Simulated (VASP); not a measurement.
C: geometry relaxation (part 3 of 3)

C (Imma, 4 atoms in the cell); Kohn-Sham DFT of a periodic cell, LDA, VASP PAW LDA potentials, recommended, no spin polarisation (VASP 6.6.1); cutoff 220 eV, 4×3×4 k-mesh, Gaussian smearing of 0.02 eV. The structure was built on a prototype by a generator; it need not be a known phase.

Geometry of the input (Å; fractional positions):
```
2.5391  0.0000  -0.0000
0.0000  3.5909  0.0000
-0.0000  0.0000  2.5017
C  0.0000  0.0000  0.0000
C  0.5000  0.5000  0.5000
C  -0.0000  0.2500  0.5000
C  0.5000  0.7500  0.0000
```

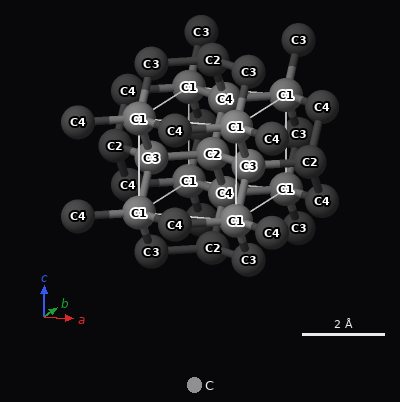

The geometry at step 3, counting from 0 (ball-and-stick view of the cell of the calculation, seen at an oblique angle; neighbours outside the cell are drawn fainter; atoms are numbered from 1 in the order of the input).

**Parts of OUTCAR, continued**
```
  FREE ENERGIE OF THE ION-ELECTRON SYSTEM (eV)
  ---------------------------------------------------
  free  energy   TOTEN  =       -40.7222050170 eV

  energy  without entropy=      -40.7222050170  energy(sigma->0) =      -40.72220502

--------------------------------------- Ionic step        5  -------------------------------------------

 number of electron      15.9999983 magnetization

------------------------ aborting loop because EDIFF is reached ----------------------------------------

  FORCE on cell =-STRESS in cart. coord.  units (eV):
  Direction    XX          YY          ZZ          XY          YZ          ZX
  --------------------------------------------------------------------------------------
  -------------------------------------------------------------------------------------
  Total      -12.6899671    -12.5472208      0.0692572      0.0000000      0.0000000      0.0000000
  in kB     -939.6037583   -929.0343919      5.1280122      0.0000000      0.0000000      0.0000000
  external PRESSURE =    -621.1700460 kB  Pullay stress =       0.0000000 kB

 VOLUME and BASIS-vectors are now :
 -----------------------------------------------------------------------------
  energy-cutoff  :      220.00
  volume of cell :       21.64
      direct lattice vectors                 reciprocal lattice vectors
     2.539128527  0.000000000  0.000000000     0.393835912  0.000000000  0.000000000
     0.000000000  3.590870000  0.000000000     0.000000000  0.278484044  0.000000000
     0.000000000  0.000000000  2.373241667     0.000000000  0.000000000  0.421364589

 POSITION                                       TOTAL-FORCE (eV/Angst)
 -----------------------------------------------------------------------------------
      0.00000      0.00008      0.00000         0.000000     -0.112752      0.000000
      1.26956      1.79551      1.18662         0.000000     -0.112752      0.000000
      0.00000      0.89764      1.18662         0.000000      0.112752     -0.000000
      1.26956      2.69307      0.00000        -0.000000      0.112752     -0.000000
 -----------------------------------------------------------------------------------
    total drift:                                0.000000      0.000000      0.000000

  FREE ENERGIE OF THE ION-ELECTRON SYSTEM (eV)
  ---------------------------------------------------
  free  energy   TOTEN  =       -40.7222631315 eV

  energy  without entropy=      -40.7222631315  energy(sigma->0) =      -40.72226313

--------------------------------------- Ionic step        6  -------------------------------------------

 number of electron      15.9999983 magnetization

------------------------ aborting loop because EDIFF is reached ----------------------------------------

  FORCE on cell =-STRESS in cart. coord.  units (eV):
  Direction    XX          YY          ZZ          XY          YZ          ZX
  --------------------------------------------------------------------------------------
  -------------------------------------------------------------------------------------
  Total      -12.7118553    -12.6257247      0.0285926      0.0000000      0.0000000      0.0000000
  in kB     -941.4113737   -935.0327362      2.1175024      0.0000000      0.0000000      0.0000000
  external PRESSURE =    -624.7755358 kB  Pullay stress =       0.0000000 kB

 VOLUME and BASIS-vectors are now :
 -----------------------------------------------------------------------------
  energy-cutoff  :      220.00
  volume of cell :       21.63
      direct lattice vectors                 reciprocal lattice vectors
     2.539128527  0.000000000  0.000000000     0.393835912  0.000000000  0.000000000
     0.000000000  3.590870000  0.000000000     0.000000000  0.278484044  0.000000000
     0.000000000  0.000000000  2.372770393     0.000000000  0.000000000  0.421448280

 POSITION                                       TOTAL-FORCE (eV/Angst)
 -----------------------------------------------------------------------------------
      0.00000      3.58620      0.00000        -0.000000      0.269684      0.000000
      1.26956      1.79076      1.18639        -0.000000      0.269684      0.000000
      0.00000      0.90239      1.18639         0.000000     -0.269684     -0.000000
      1.26956      2.69783      2.37277         0.000000     -0.269684     -0.000000
 -----------------------------------------------------------------------------------
    total drift:                                0.000000      0.000000      0.000000

  FREE ENERGIE OF THE ION-ELECTRON SYSTEM (eV)
  ---------------------------------------------------
  free  energy   TOTEN  =       -40.7207593602 eV

  energy  without entropy=      -40.7207593602  energy(sigma->0) =      -40.72075936

--------------------------------------- Ionic step        7  -------------------------------------------

 number of electron      15.9999983 magnetization

 Free energy of the ion-electron system (eV)
  ---------------------------------------------------
  ext. energy  EPLUGINS =         0.00000000
  ---------------------------------------------------
  free energy    TOTEN  =       -40.72257483 eV

  energy without entropy =      -40.72257483  energy(sigma->0) =      -40.72257483

 E-fermi :  11.8354     XC(G=0): -13.7467

 val. band max:       11.7044580984   @ k =   0.0000   0.0000   0.0000
 cond. band min:      14.4155715868   @ k =   0.0000   0.0000   0.0000
 fundamental gap:      2.7111134884
 Fermi energy:        11.8354189920

 k-point     1 :       0.0000    0.0000    0.0000
  band No.  band energies     occupation
      1     -11.6409      2.00000
      2      -3.3549      2.00000
      3      -2.6496      2.00000
      4       3.5721      2.00000
      5       5.0528      2.00000
      6      11.0421      2.00000
      7      11.5672      2.00000
      8      11.7045      2.00000
      9      14.4156      0.00000
     10      15.8306      0.00000
     11      16.9528      0.00000
     12      17.8151      0.00000

 k-point     2 :       0.2500    0.0000    0.0000
  band No.  band energies     occupation
      1     -10.5123      2.00000
      2      -3.4927      2.00000
      3      -1.5481      2.00000
      4       0.5123      2.00000
      5       5.9895      2.00000
      6       6.4794      2.00000
      7       6.7516      2.00000
      8      10.5541      2.00000
      9      18.2168      0.00000
     10      18.7675      0.00000
     11      18.9023      0.00000
     12      20.2476      0.00000

 k-point     3 :       0.5000    0.0000    0.0000
  band No.  band energies     occupation
      1      -7.2717      2.00000
      2      -7.2717      2.00000
      3       1.5336      2.00000
      4       1.5336      2.00000
      5       2.0065      2.00000
      6       2.0065      2.00000
      7       8.3357      2.00000
      8       8.3357      2.00000
      9      20.2442      0.00000
     10      20.2442      0.00000
     11      22.0562      0.00000
     12      22.0562      0.00000

 k-point     4 :       0.0000    0.3333    0.0000
  band No.  band energies     occupation
      1     -10.6337      2.00000
      2      -7.6515      2.00000
      3       2.7447      2.00000
      4       4.6718      2.00000
      5       6.0622      2.00000
      6       7.7596      2.00000
      7       7.9697      2.00000
      8       8.9760      2.00000
      9      14.9694      0.00000
     10      16.1042      0.00000
     11      19.1912      0.00000
     12      20.2441      0.00000

 k-point     5 :       0.2500    0.3333    0.0000
  band No.  band energies     occupation
      1      -9.5174      2.00000
      2      -6.6511      2.00000
      3      -0.5010      2.00000
      4       2.3985      2.00000
      5       4.6943      2.00000
      6       6.8404      2.00000
      7       8.9144      2.00000
      8       9.0664      2.00000
      9      18.1454      0.00000
     10      18.3646      0.00000
     11      20.5491      0.00000
     12      20.5543      0.00000

 [... the levels of 12 k-points are left out ...]

 k-point    18 :       0.5000    0.3333    0.5000
  band No.  band energies     occupation
      1      -1.8520      2.00000
      2      -1.8520      2.00000
      3      -1.8520      2.00000
      4      -1.8520      2.00000
      5       2.3825      2.00000
      6       2.3825      2.00000
      7       2.3825      2.00000
      8       2.3825      2.00000
      9      18.5924      0.00000
     10      18.5924      0.00000
     11      18.5924      0.00000
     12      18.5924      0.00000

------------------------ aborting loop because EDIFF is reached ----------------------------------------

  FORCE on cell =-STRESS in cart. coord.  units (eV):
  Direction    XX          YY          ZZ          XY          YZ          ZX
  --------------------------------------------------------------------------------------
  -------------------------------------------------------------------------------------
  Total      -12.7001011    -12.5714237      0.0578268      0.0000000      0.0000000      0.0000000
  in kB     -940.4088776   -930.8806538      4.2819226      0.0000000      0.0000000      0.0000000
  external PRESSURE =    -622.3358696 kB  Pullay stress =       0.0000000 kB

 VOLUME and BASIS-vectors are now :
 -----------------------------------------------------------------------------
  energy-cutoff  :      220.00
  volume of cell :       21.64
      direct lattice vectors                 reciprocal lattice vectors
     2.539128527  0.000000000  0.000000000     0.393835912  0.000000000  0.000000000
     0.000000000  3.590870000  0.000000000     0.000000000  0.278484044  0.000000000
     0.000000000  0.000000000  2.373103461     0.000000000  0.000000000  0.421389129

 POSITION                                       TOTAL-FORCE (eV/Angst)
 -----------------------------------------------------------------------------------
      0.00000      3.58956      0.00000        -0.000000     -0.000781     -0.000000
      1.26956      1.79412      1.18655         0.000000     -0.000781     -0.000000
      0.00000      0.89903      1.18655         0.000000      0.000781      0.000000
      1.26956      2.69447      0.00000        -0.000000      0.000781      0.000000
 -----------------------------------------------------------------------------------
    total drift:                                0.000000      0.000000      0.000000

  FREE ENERGIE OF THE ION-ELECTRON SYSTEM (eV)
  ---------------------------------------------------
  free  energy   TOTEN  =       -40.7225748306 eV

  energy  without entropy=      -40.7225748306  energy(sigma->0) =      -40.72257483

 reached required accuracy - stopping structural energy minimisation
```

**CONTCAR**
```
C
   1.00000000000000
     2.5391285273999999    0.0000000000000000    0.0000000000000000
     0.0000000000000000    3.5908699999999998    0.0000000000000000
     0.0000000000000000    0.0000000000000000    2.3731034611837813
  C
     4
Direct
     0.0000000000000000    0.9996339019732015    0.0000000000000000
     0.5000000000000000    0.4996339019732015    0.5000000000000000
     0.0000000000000000    0.2503660980267985    0.5000000000000000
     0.5000000000000000    0.7503660980267985    0.0000000000000000

  0.00000000E+00  0.00000000E+00  0.00000000E+00
  0.00000000E+00  0.00000000E+00  0.00000000E+00
  0.00000000E+00  0.00000000E+00  0.00000000E+00
  0.00000000E+00  0.00000000E+00  0.00000000E+00
```

**Trajectory as extended XYZ (Å, eV, eV/Å), 7 frames, from step=0 to step=6**
```
4
Lattice="2.5391 0.0000 0.0000 0.0000 3.5909 0.0000 0.0000 0.0000 2.5017" Properties=species:S:1:pos:R:3:forces:R:3 step=0 energy=-40.41411
C     0.0000    0.0000    0.0000    0.0000   0.0044   0.0000
C     1.2696    1.7954    1.2509    0.0000   0.0044   0.0000
C     0.0000    0.8977    1.2509    0.0000  -0.0044   0.0000
C     1.2696    2.6932    0.0000    0.0000  -0.0044   0.0000
4
Lattice="2.5391 0.0000 0.0000 0.0000 3.5909 0.0000 0.0000 0.0000 2.1554" Properties=species:S:1:pos:R:3:forces:R:3 step=1 energy=-39.53829
C     0.0000    0.0002    2.1554    0.0000  -1.1241   0.0000
C     1.2696    1.7956    1.0777    0.0000  -1.1241   0.0000
C     2.5391    0.8975    1.0777    0.0000   1.1241   0.0000
C     1.2696    2.6929    2.1554    0.0000   1.1241   0.0000
4
Lattice="2.5391 0.0000 0.0000 0.0000 3.5909 0.0000 0.0000 0.0000 2.3859" Properties=species:S:1:pos:R:3:forces:R:3 step=2 energy=-40.71935
C     0.0000    0.0001    0.0000    0.0000  -0.0881   0.0000
C     1.2696    1.7955    1.1929    0.0000  -0.0881   0.0000
C     0.0000    0.8976    1.1929    0.0000   0.0881   0.0000
C     1.2696    2.6931    0.0000    0.0000   0.0881   0.0000
4
Lattice="2.5391 0.0000 0.0000 0.0000 3.5909 0.0000 0.0000 0.0000 2.3758" Properties=species:S:1:pos:R:3:forces:R:3 step=3 energy=-40.72221
C     0.0000    0.0001    2.3758    0.0000  -0.1071   0.0000
C     1.2696    1.7955    1.1879    0.0000  -0.1071   0.0000
C     2.5391    0.8976    1.1879    0.0000   0.1071   0.0000
C     1.2696    2.6931    2.3758    0.0000   0.1071   0.0000
4
Lattice="2.5391 0.0000 0.0000 0.0000 3.5909 0.0000 0.0000 0.0000 2.3732" Properties=species:S:1:pos:R:3:forces:R:3 step=4 energy=-40.72226
C     0.0000    0.0001    0.0000    0.0000  -0.1128   0.0000
C     1.2696    1.7955    1.1866    0.0000  -0.1128   0.0000
C     0.0000    0.8976    1.1866    0.0000   0.1128   0.0000
C     1.2696    2.6931    0.0000    0.0000   0.1128   0.0000
4
Lattice="2.5391 0.0000 0.0000 0.0000 3.5909 0.0000 0.0000 0.0000 2.3728" Properties=species:S:1:pos:R:3:forces:R:3 step=5 energy=-40.72076
C     0.0000    3.5862    0.0000    0.0000   0.2697   0.0000
C     1.2696    1.7908    1.1864    0.0000   0.2697   0.0000
C     0.0000    0.9024    1.1864    0.0000  -0.2697   0.0000
C     1.2696    2.6978    2.3728    0.0000  -0.2697   0.0000
4
Lattice="2.5391 0.0000 0.0000 0.0000 3.5909 0.0000 0.0000 0.0000 2.3731" Properties=species:S:1:pos:R:3:forces:R:3 step=6 energy=-40.72257
C     0.0000    3.5896    0.0000    0.0000  -0.0008   0.0000
C     1.2696    1.7941    1.1866    0.0000  -0.0008   0.0000
C     0.0000    0.8990    1.1866    0.0000   0.0008   0.0000
C     1.2696    2.6945    0.0000    0.0000   0.0008   0.0000
```

**Results in brief**

```csv
quantity,value
outcome,converged
space group (tolerance 0.01 Å),Imma (74)
electrons treated,16
free energy,−40.7226 eV
gap on the k-point mesh,2.71 eV
pressure,−62.23 GPa
final volume,21.64 Å³
largest force (length of the vector) at the end,0.001 eV/Å
final cell,"a = 2.539 Å, b = 3.591 Å, c = 2.373 Å, α = 90.00°, β = 90.00°, γ = 90.00°"
wall time,5 s
peak memory,0.07 GiB
```

The volume changed by more than 5 % on the plane waves of the start, so the result carries a basis error; a second relaxation from the end is advised.

Hardware used: one MPI rank of AMD EPYC 7R13 (Zen 3). The host was shared with other jobs.

Follow-up:

There is a fault in the input of the VASP run above. ENCUT = 220 eV lies below the default cutoff (ENMAX) of the C potential. An incomplete basis shows most in the stress, where it acts as a false pressure (Pulay stress), and so also in a relaxed cell. The usual choice for stresses is about 1.3 times the largest ENMAX.

The run was repeated with this line in the INCAR, and nothing else changed:

```
ENCUT = 520
```

|  | first run | second run |
| --- | --- | --- |
| relaxed volume per atom (Å³) | 5.41 | 5.69 |
| relaxed length of the third cell vector (Å) | 2.373 | 2.498 |
| gap on the k mesh (eV) | 2.71 | 4.14 |

With the change the gap rises by 1.43 eV and the relaxed volume per atom grows by 0.28 Å³ (5.2 %). As far as this setting goes, the second run's values are the better ones. The other settings and the input cell are as before, and weren't tested. Both runs hold part of the cell fixed (LATTICE_CONSTRAINTS).

Both runs used VASP 6.6.1, the later one in a build with local bug fixes that don't change this comparison. The second took 3 s on one core of an Intel Xeon 6975P-C, on a shared host.

The calculation was launched with:

```sh
cat potpaw_LDA.64/C/POTCAR > POTCAR
mpirun -np 1 vasp_std > vasp.out
```
